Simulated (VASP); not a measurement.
## Run report: Os, geometry relaxation (part 4 of 4)

The same run, continued: Os (slab, 7 atoms in the cell); Kohn-Sham DFT of a periodic cell, PBE, VASP PAW PBE potentials, recommended, no spin polarisation (VASP 6.6.1); cutoff 520 eV, 15×15×1 k-mesh, Gaussian smearing of 0.1 eV. It belongs to a series of runs on one base structure; here: (0 0 1) slab, atoms relaxed.

Geometry of the input (Å; fractional positions):
```
2.7528  0.0000  0.0000
-1.3764  2.3840  0.0000
0.0000  0.0000  28.0529
Os 0.3333  0.6667  0.2674
Os 0.6667  0.3333  0.3449
Os 0.3333  0.6667  0.4225
Os 0.6667  0.3333  0.5000
Os 0.3333  0.6667  0.5775
Os 0.6667  0.3333  0.6551
Os 0.3333  0.6667  0.7326
```

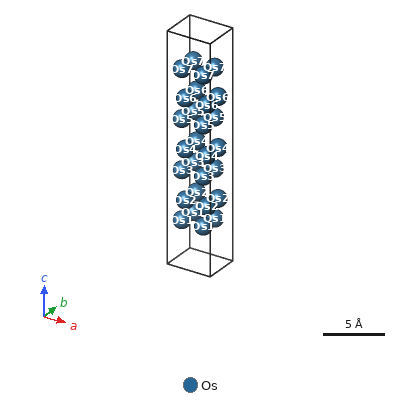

The geometry at step 9, counting from 0 (spheres-only view of the 2 × 2 repeat of the cell, with the vacuum cut short, seen slightly off an axis; atoms are numbered from 1 in the order of the input).

Trajectory as extended XYZ, continued:
```
7
Lattice="2.7528 0.0000 0.0000 -1.3764 2.3840 0.0000 0.0000 0.0000 28.0529" Properties=species:S:1:pos:R:3:forces:R:3 step=8 energy=-76.32548
Os    0.0000    1.5893    7.5697    0.0000   0.0000  -0.0305
Os    1.3764    0.7947    9.6646    0.0000   0.0000   0.0380
Os    0.0000    1.5893   11.8346    0.0000   0.0000   0.0100
Os    1.3764    0.7947   14.0264    0.0000   0.0000   0.0000
Os    0.0000    1.5893   16.2183    0.0000   0.0000  -0.0100
Os    1.3764    0.7947   18.3883    0.0000   0.0000  -0.0380
Os    0.0000    1.5893   20.4832    0.0000   0.0000   0.0305
7
Lattice="2.7528 0.0000 0.0000 -1.3764 2.3840 0.0000 0.0000 0.0000 28.0529" Properties=species:S:1:pos:R:3:forces:R:3 step=9 energy=-76.32530
Os    0.0000    1.5893    7.5687    0.0000   0.0000   0.0495
Os    1.3764    0.7947    9.6698    0.0000   0.0000  -0.0722
Os    0.0000    1.5893   11.8366    0.0000   0.0000   0.0050
Os    1.3764    0.7947   14.0264    0.0000   0.0000   0.0000
Os    0.0000    1.5893   16.2163    0.0000   0.0000  -0.0050
Os    1.3764    0.7947   18.3831    0.0000   0.0000   0.0722
Os    0.0000    1.5893   20.4842    0.0000   0.0000  -0.0495
7
Lattice="2.7528 0.0000 0.0000 -1.3764 2.3840 0.0000 0.0000 0.0000 28.0529" Properties=species:S:1:pos:R:3:forces:R:3 step=10 energy=-76.32557
Os    0.0000    1.5893    7.5694    0.0000   0.0000  -0.0010
Os    1.3764    0.7947    9.6665    0.0000   0.0000  -0.0022
Os    0.0000    1.5893   11.8353    0.0000   0.0000   0.0089
Os    1.3764    0.7947   14.0264    0.0000   0.0000   0.0000
Os    0.0000    1.5893   16.2176    0.0000   0.0000  -0.0089
Os    1.3764    0.7947   18.3864    0.0000   0.0000   0.0022
Os    0.0000    1.5893   20.4835    0.0000   0.0000   0.0010
```

Results in brief:

```json
{"quantity": "outcome", "value": "converged"}
{"quantity": "electrons treated", "value": "56"}
{"quantity": "free energy", "value": "−76.3256 eV"}
{"quantity": "gap on the k-point mesh", "value": "none (metallic)"}
{"quantity": "final volume", "value": "184.11 Å³"}
{"quantity": "largest force (length of the vector) at the end", "value": "0.009 eV/Å"}
{"quantity": "wall time", "value": "15 min"}
{"quantity": "peak memory", "value": "0.38 GiB"}
```

Spin–orbit coupling is left out, which matters for Os.

Hardware: one MPI rank of Intel Xeon 6975P-C (Granite Rapids). The host was shared with other jobs.

A second look at the settings:

There is a warning in the output of the VASP run above:

```
Your highest band is occupied at some k-points! Unless you are
performing a calculation for an insulator or semiconductor, without
unoccupied bands, you have included TOO FEW BANDS!! Please increase
the parameter NBANDS in file INCAR to ensure that the highest band
is unoccupied at all k-points. It is always recommended to include
a few unoccupied bands to accelerate the convergence of
molecular-dynamics runs (even for insulators or semiconductors),
since the presence of unoccupied bands improves wavefunction
prediction and helps to suppress 'band-crossings'.
```

With 33 bands the highest one wasn't always empty. A run without an empty band can't tell whether further states should be occupied, and if they should, its results are off.

So the calculation was run again with this line in the INCAR, and nothing else changed:

```
NBANDS = 47
```

The warning no longer appears.

|  | first run | second run |
| --- | --- | --- |
| energy per atom, σ → 0 (eV) | -10.9019 | -10.9022 |

Here the values hardly move, which could only be known by checking.

Both runs used VASP 6.6.1, the later one in a build with local bug fixes. The second took 22 min on one core of an Intel Xeon Platinum 8259CL, on a shared host.

The calculation was launched with:

```sh
cat potpaw_PBE.64/Os/POTCAR > POTCAR
mpirun -np 1 vasp_std > vasp.out
```
